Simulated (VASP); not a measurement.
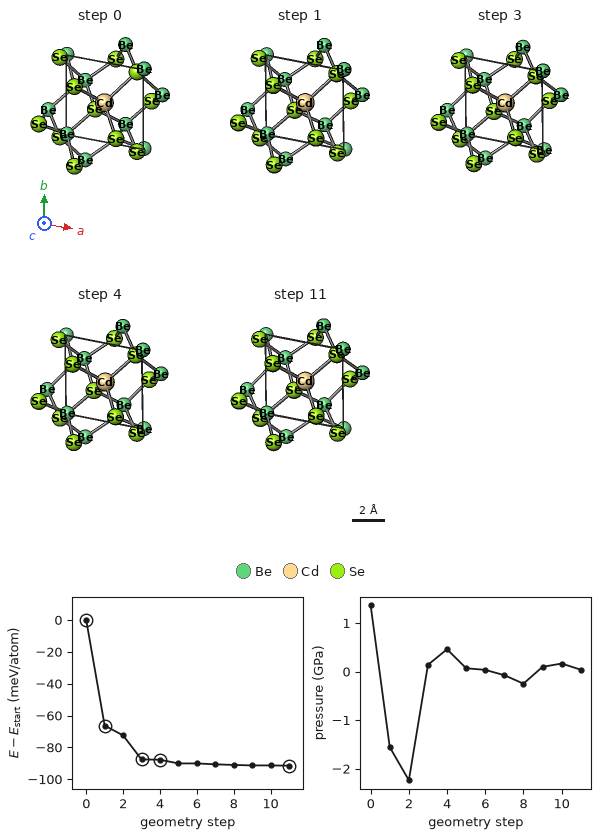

Frames of a relaxation of crystalline Be3CdSe4 (a generated structure, set up in P1), marked on the history of the run. The picture is a ball-and-stick view of the cell of the calculation, reduced to other axes, seen along the c axis. Lengths and directions refer to the drawn axes.

The run lets cell and atoms move.

Level of theory: VASP, Kohn-Sham DFT of a periodic cell, PBE, VASP PAW PBE potentials, recommended.

Input file:
```
SYSTEM = Be3CdSe4
PREC = Normal
ENCUT = 520
EDIFF = 1E-5
ISMEAR = 0
SIGMA = 0.05
LREAL = Auto
LASPH = .TRUE.
NELM = 80
ALGO = Fast
ISIF = 3
LWAVE = .FALSE.
LCHARG = .FALSE.
GGA = PE
IBRION = 2
NSW = 110
EDIFFG = -0.03
ISYM = 0
KPAR = 4
```

Launched with:
```bash
cat potpaw_PBE.64/Be/POTCAR potpaw_PBE.64/Cd/POTCAR potpaw_PBE.64/Se/POTCAR > POTCAR
mpirun -np 4 vasp_std > vasp.out
```

Question: What happens along the run?

Answer: The energy falls by 91.4 meV per atom in 11 geometry steps. The largest force component goes from 1.4 to 0.025 eV/Å. The pressure goes from 1.36 to 0.04 GPa. The atom that moves furthest relative to the cell is a Se atom (0.17 Å roughly along [0 −3 1]). Largest moves by element: Se 0.17 Å, Be 0.14 Å, Cd 0.11 Å. The volume changes by −0.5 %, with a 5.451 → 5.461 Å (+0.2 %), b 5.486 → 5.465 Å (−0.4 %), c 6.558 → 6.607 Å (+0.7 %), α 66.5° → 65.7°, γ 89.5° → 90.0°. Among the contacts that change: Cd–Se 2.833 → 2.609 Å, Be–Se 2.112 → 2.291 Å, Be–Se 2.452 → 2.289 Å, Be–Se 2.407 → 2.253 Å. Bond angles that change, for instance: Be–Se–Cd 93.1° → 102.0°, Be–Se–Cd 110.2° → 102.9°, Se–Be–Se 108.2° → 115.1°. The space group stays P1 (No. 1). From step 0 to 1: a Se atom moves most (0.09 Å), volume +2.5 %, energy −66.2 meV per atom. From step 1 to 3: a Se atom moves most (0.08 Å), volume −2.9 %, energy −21.3 meV per atom. From step 3 to 4: volume −0.5 %, energy −0.2 meV per atom. From step 4 to 11: a Be atom moves most (0.05 Å), volume +0.5 %, energy −3.7 meV per atom.

The PBE cell relaxation behind this (8 atoms in its input) took 13 min of wall time on 4 MPI ranks of Intel Xeon Platinum 8375C (Ice Lake). The host was shared with other jobs.

Checking the settings:

There is a warning in the output of the VASP run above:

```
You have a (more or less) 'small supercell' and for smaller cells
it is recommended to use the reciprocal-space projection scheme!
The real-space optimization is not efficient for small cells and it
is also less accurate ...
Therefore, set LREAL=.FALSE. in the INCAR file.
```

LREAL = Auto evaluates the projectors on a real-space grid. That approximation is meant to save time in large cells, and LREAL = .FALSE. avoids its error.

The run was repeated with this line in the INCAR, and nothing else changed:

```
LREAL = .FALSE.
```

The warning no longer appears.

|  | first run | second run |
| --- | --- | --- |
| relaxed length of the third cell vector (Å) | 6.607 | 6.608 |

Here the values hardly move, which could only be known by checking. The table's cell vectors are those of the input file, which needn't be the axes named or drawn above.

Both runs used VASP 6.6.1, the later one in a build with local bug fixes. The second took 10 min on one core of an Intel Xeon 6975P-C, on a shared host.
